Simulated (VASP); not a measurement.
**Born-charge calculation, with input and output: ZnS (part 2 of 2)**

The same run, continued: ZnS (F-43m, 2 atoms in the cell); Kohn-Sham DFT of a periodic cell, PBE, VASP PAW PBE potentials, recommended, no spin polarisation (VASP 6.6.1); cutoff 200 eV, 10×10×10 k-mesh, Gaussian smearing of 0.02 eV. The structure derives from an entry of the Crystallography Open Database.

Geometry of the input (Å; fractional positions):
```
-0.0000  2.5022  2.5022
2.5022  -0.0000  2.5022
2.5022  2.5022  -0.0000
Zn 0.2500  0.2500  0.2500
S  0.0000  0.0000  0.0000
```

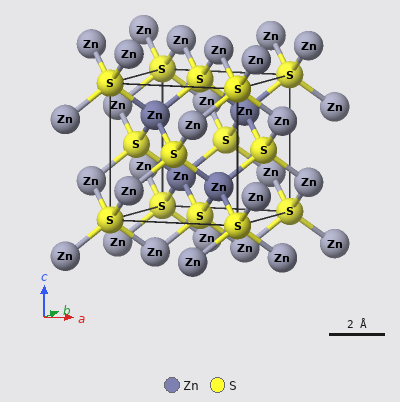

The structure as given in the input (ball-and-stick view of the cell 4 times as large as that of the calculation, set on its symmetry axes, seen slightly off an axis; neighbours outside the cell are drawn fainter).

Parts of OUTCAR, continued:
```
 k-point     4 :       0.3000    0.0000    0.0000
  band No.  band energies     occupation
      1      -9.6542      2.00000
      2      -3.4283      2.00000
      3      -3.3911      2.00000
      4      -3.3911      2.00000
      5      -2.8230      2.00000
      6      -2.8230      2.00000
      7       0.1239      2.00000
      8       3.6897      2.00000
      9       3.6898      2.00000
     10       8.5607      0.00000
     11      11.6055      0.00000
     12      11.6056      0.00000
     13      12.8731      0.00000

 k-point     5 :       0.4000    0.0000    0.0000
  band No.  band energies     occupation
      1      -9.2613      2.00000
      2      -3.3874      2.00000
      3      -3.3873      2.00000
      4      -3.1304      2.00000
      5      -2.8084      2.00000
      6      -2.8084      2.00000
      7      -1.3711      2.00000
      8       3.3936      2.00000
      9       3.3937      2.00000
     10       8.3702      0.00000
     11      11.4364      0.00000
     12      11.4365      0.00000
     13      13.9043      0.00000

 [... the levels of 18 k-points are left out ...]

 k-point    24 :       0.4000    0.3000    0.0000
  band No.  band energies     occupation
      1      -9.0639      2.00000
      2      -3.5940      2.00000
      3      -3.2199      2.00000
      4      -3.2107      2.00000
      5      -2.7606      2.00000
      6      -2.7465      2.00000
      7      -0.0458      2.00000
      8       1.6799      2.00000
      9       1.9703      2.00000
     10       8.2118      0.00000
     11       9.4021      0.00000
     12      14.2912      0.00000
     13      15.0492      0.00000

 [... further k-points ...]

  FORCE on cell =-STRESS in cart. coord.  units (eV):
  Direction    XX          YY          ZZ          XY          YZ          ZX
  --------------------------------------------------------------------------------------
  -------------------------------------------------------------------------------------
  Total       -3.1924781     -3.1924781     -3.1924781      0.0000000     -0.0000000     -0.0000000
  in kB     -163.2537381   -163.2537381   -163.2537381      0.0000000     -0.0000000     -0.0000000
  external PRESSURE =    -163.2537381 kB  Pullay stress =       0.0000000 kB

 VOLUME and BASIS-vectors are now :
 -----------------------------------------------------------------------------
  energy-cutoff  :      200.00
  volume of cell :       31.33
      direct lattice vectors                 reciprocal lattice vectors
     0.000000000  2.502160276  2.502160276    -0.199827327  0.199827327  0.199827327
     2.502160276  0.000000000  2.502160276     0.199827327 -0.199827327  0.199827327
     2.502160276  2.502160276  0.000000000     0.199827327  0.199827327 -0.199827327

 POSITION                                       TOTAL-FORCE (eV/Angst)
 -----------------------------------------------------------------------------------
      1.25108      1.25108      1.25108        -0.000000      0.000000      0.000000
      0.00000      0.00000      0.00000         0.000000     -0.000000     -0.000000
 -----------------------------------------------------------------------------------
    total drift:                                0.000016      0.000016      0.000017

  FREE ENERGIE OF THE ION-ELECTRON SYSTEM (eV)
  ---------------------------------------------------
  free  energy   TOTEN  =        -5.6265252187 eV

  energy  without entropy=       -5.6265252187  energy(sigma->0) =       -5.62652522

 HEAD OF MICROSCOPIC STATIC DIELECTRIC TENSOR (INDEPENDENT PARTICLE, excluding Hartree and local field effects)
 ------------------------------------------------------
           6.390271     0.000000    -0.000000
           0.000000     6.390271     0.000000
           0.000000     0.000000     6.390271
 ------------------------------------------------------

 Free energy of the ion-electron system (eV)
  ---------------------------------------------------
  ---------------------------------------------------
  free energy    TOTEN  =        -0.46162948 eV

  energy without entropy =       -0.46162948

------------------------ aborting loop because EDIFF is reached ----------------------------------------

--------------------------------------- Ionic step        2  -------------------------------------------

------------------------ aborting loop because EDIFF is reached ----------------------------------------

--------------------------------------- Ionic step        3  -------------------------------------------

------------------------ aborting loop because EDIFF is reached ----------------------------------------

 PIEZOELECTRIC TENSOR FIELD DIRECTION 3  (e Angst)
 -----------------------------------------------------------------------------
    -0.00066  1.18808  0.00000           (  0.00000 -0.01602  0.00000)
     1.18808 -0.00066  0.00000           ( -0.01602  0.00000  0.00000)
     0.00000  0.00000 -0.00015           (  0.00000  0.00000  0.00000)

 PIEZOELECTRIC TENSOR FIELD DIRECTION 3  (C/m^2)
 -----------------------------------------------------------------------------
    -0.00034  0.60755  0.00000
     0.60755 -0.00034  0.00000
     0.00000  0.00000 -0.00008

--------------------------------------- Ionic step        4  -------------------------------------------

------------------------ aborting loop because EDIFF is reached ----------------------------------------

[... ionic steps 5 to 6 ...]

--------------------------------------- Ionic step        7  -------------------------------------------

 Free energy of the ion-electron system (eV)
  ---------------------------------------------------
  ---------------------------------------------------
  free energy    TOTEN  =        -0.10523072 eV

  energy without entropy =       -0.10523072

------------------------ aborting loop because EDIFF is reached ----------------------------------------

 INTERNAL STRAIN TENSOR  FOR ION    2  DIRECTION 1   (eV/Angst):
 -----------------------------------------------------------------------------
    -0.02829  0.00000  0.00000
     0.00000  0.02194 17.41533
     0.00000 17.41533  0.02194

 MACROSCOPIC STATIC DIELECTRIC TENSOR (including local field effects in DFT)
 ------------------------------------------------------
           5.986037     0.000000     0.000000
          -0.000000     5.986037    -0.000000
           0.000000     0.000000     5.986037
 ------------------------------------------------------

 PIEZOELECTRIC TENSOR (including local field effects)  for field in x, y, z        (e  Angst)
          XX          YY          ZZ          XY          YZ          ZX
  --------------------------------------------------------------------------------
  x     0.00000     0.00000    -0.00000     0.00000     1.20072    -0.00000
  y     0.00000    -0.00000    -0.00000     0.00000     0.00000     1.20072
  z    -0.00000     0.00000    -0.00000     1.20072     0.00000     0.00000

 PIEZOELECTRIC TENSOR (including local field effects)  for field in x, y, z        (C/m^2)
          XX          YY          ZZ          XY          YZ          ZX
  --------------------------------------------------------------------------------
  x     0.00000     0.00000    -0.00000     0.00000     0.61401    -0.00000
  y     0.00000    -0.00000    -0.00000     0.00000     0.00000     0.61401
  z    -0.00000     0.00000    -0.00000     0.61401     0.00000     0.00000

 BORN EFFECTIVE CHARGES (including local field effects) (in |e|, cummulative output)
 ---------------------------------------------------------------------------------
 ion    1
    1     1.74730     0.00000    -0.00000
    2    -0.00000     1.74730     0.00000
    3     0.00000    -0.00000     1.74730
 ion    2
    1    -1.74730    -0.00000     0.00000
    2     0.00000    -1.74730    -0.00000
    3    -0.00000     0.00000    -1.74730

 INTERNAL STRAIN TENSOR FOR ION    2 for displacements in x,y,z  (eV/Angst):
          X           Y           Z          XY          YZ          ZX
  --------------------------------------------------------------------------------
  x     0.00000     0.00000     0.00000     0.00000    17.41533     0.00000
  y     0.00000     0.00000     0.00000     0.00000     0.00000    17.41533
  z     0.00000     0.00000     0.00000    17.41533     0.00000     0.00000

 SECOND DERIVATIVES (NOT SYMMETRIZED)
 ------------------------------------
               1X          1Y          1Z          2X          2Y          2Z
  1X   -12.988361    0.000000    0.000000   12.988361    0.000000    0.000000
  1Y     0.000000  -12.988361    0.000000    0.000000   12.988361    0.000000
  1Z     0.000000    0.000000  -12.988361    0.000000    0.000000   12.988361
  2X    12.894728    0.000000    0.000000  -12.894728    0.000000    0.000000
  2Y     0.000000   12.894728    0.000000    0.000000  -12.894728    0.000000
  2Z     0.000000    0.000000   12.894728    0.000000    0.000000  -12.894728

 Eigenvectors and eigenvalues of the dynamical matrix
 ----------------------------------------------------

   1 f  =   12.117188 THz    76.134540 2PiTHz  404.185900 cm-1    50.112642 meV
             X         Y         Z           dx          dy          dz
      1.251080  1.251080  1.251080     0.572894   -0.049230   -0.000000
      0.000000  0.000000  0.000000    -0.815146    0.070047    0.000000

   2 f  =   12.117188 THz    76.134540 2PiTHz  404.185900 cm-1    50.112642 meV
             X         Y         Z           dx          dy          dz
      1.251080  1.251080  1.251080     0.000000    0.000000   -0.575005
      0.000000  0.000000  0.000000     0.000000    0.000000    0.818150

   3 f  =   12.117188 THz    76.134540 2PiTHz  404.185900 cm-1    50.112642 meV
             X         Y         Z           dx          dy          dz
      1.251080  1.251080  1.251080    -0.049230   -0.572894   -0.000000
      0.000000  0.000000  0.000000     0.070047    0.815146    0.000000

   4 f/i=    0.020622 THz     0.129570 2PiTHz    0.687864 cm-1     0.085284 meV
             X         Y         Z           dx          dy          dz
      1.251080  1.251080  1.251080     0.578519   -0.578519    0.000000
      0.000000  0.000000  0.000000     0.406590   -0.406590    0.000000

   5 f/i=    0.020622 THz     0.129570 2PiTHz    0.687864 cm-1     0.085284 meV
             X         Y         Z           dx          dy          dz
      1.251080  1.251080  1.251080     0.000000    0.000000    0.818150
      0.000000  0.000000  0.000000     0.000000    0.000000    0.575005

   6 f/i=    0.020622 THz     0.129570 2PiTHz    0.687864 cm-1     0.085284 meV
             X         Y         Z           dx          dy          dz
      1.251080  1.251080  1.251080    -0.578519   -0.578519    0.000000
      0.000000  0.000000  0.000000    -0.406590   -0.406590    0.000000

--------------------------------------------------------------------------------------------------------

 MACROSCOPIC STATIC DIELECTRIC TENSOR IONIC CONTRIBUTION
 ------------------------------------------------------
           1.362496     0.000000    -0.000000
           0.000000     1.362496    -0.000000
          -0.000000    -0.000000     1.362496
 ------------------------------------------------------

 ELASTIC MODULI CONTR FROM IONIC RELAXATION (kBar)
 Direction    XX          YY          ZZ          XY          YZ          ZX
 --------------------------------------------------------------------------------
 XX           0.0000      0.0000      0.0000      0.0000      0.0000      0.0000
 YY           0.0000      0.0000      0.0000      0.0000      0.0000      0.0000
 ZZ           0.0000      0.0000      0.0000      0.0000      0.0000      0.0000
 XY           0.0000      0.0000      0.0000  -1192.3636      0.0000      0.0000
 YZ           0.0000      0.0000      0.0000      0.0000  -1192.3636     -0.0000
 ZX           0.0000      0.0000      0.0000      0.0000     -0.0000  -1192.3636
 --------------------------------------------------------------------------------

 PIEZOELECTRIC TENSOR IONIC CONTR  for field in x, y, z        (C/m^2)
          XX          YY          ZZ          XY          YZ          ZX
  --------------------------------------------------------------------------------
  x     0.00000     0.00000     0.00000     0.00000    -1.19935    -0.00000
  y     0.00000     0.00000     0.00000     0.00000    -0.00000    -1.19935
  z     0.00000     0.00000     0.00000    -1.19935     0.00000     0.00000
```

CONTCAR:
```
ZnS
   1.00000000000000
     0.0000000000000000    2.5021602762000001    2.5021602762000001
     2.5021602762000001    0.0000000000000000    2.5021602762000001
     2.5021602762000001    2.5021602762000001    0.0000000000000000
  Zn              S
     1     1
Direct
     0.2500000000000000    0.2500000000000000    0.2500000000000000
     0.0000000000000000    0.0000000000000000    0.0000000000000000

  0.00000000E+00  0.00000000E+00  0.00000000E+00
  0.00000000E+00  0.00000000E+00  0.00000000E+00
```

Results in brief:

| quantity | value |
| --- | --- |
| outcome | converged |
| space group (tolerance 0.01 Å) | F-43m (216) |
| electrons treated | 18 |
| Fermi energy of the self-consistent step | 4.704 eV |
| gap on the k-point mesh | 2.78 eV |
| ε∞ (xx, yy, zz) | 5.99, 5.99, 5.99 |
| wall time | 81 s |
| peak memory | 0.15 GiB |

Hardware: one MPI rank of Intel Xeon Platinum 8259CL (Skylake/Cascade Lake). The host was shared with other jobs.

A second look at the settings:

There is a fault in the input of the VASP run above. ENCUT = 200 eV lies below the default cutoff (ENMAX) of the Zn potential. An incomplete basis shows most in the stress, where it acts as a false pressure (Pulay stress), and so also in a relaxed cell. The usual choice for stresses is about 1.3 times the largest ENMAX.

So the calculation was run again with this line in the INCAR, and nothing else changed:

```
ENCUT = 360
```

|  | first run | second run |
| --- | --- | --- |
| gap on the k mesh (eV) | 2.78 | 2.78 |
| electronic dielectric constant, mean of the diagonal | 5.99 | 6.06 |
| largest Born charge in size, mean of the diagonal (e) | 1.75 | 1.68 |
| lowest mode of the calculated cell (cm⁻¹) | -1 | 0 |
| highest mode of the calculated cell (cm⁻¹) | 404 | 393 |

A negative frequency stands for an imaginary one. With the change the largest Born charge falls by 0.07 e and the dielectric constant rises by 0.07 (1.2 %). As far as this setting goes, the second run's values are the better ones. The other settings and the input cell are as before, and weren't tested.

Both runs used VASP 6.6.1, the later one in a build with local bug fixes that don't change this comparison. The second took 129 s on one core of an Intel Xeon 6975P-C, on a shared host.

The run was launched with:

```sh
cat potpaw_PBE.64/Zn/POTCAR potpaw_PBE.64/S/POTCAR > POTCAR
mpirun -np 1 vasp_std > vasp.out
```
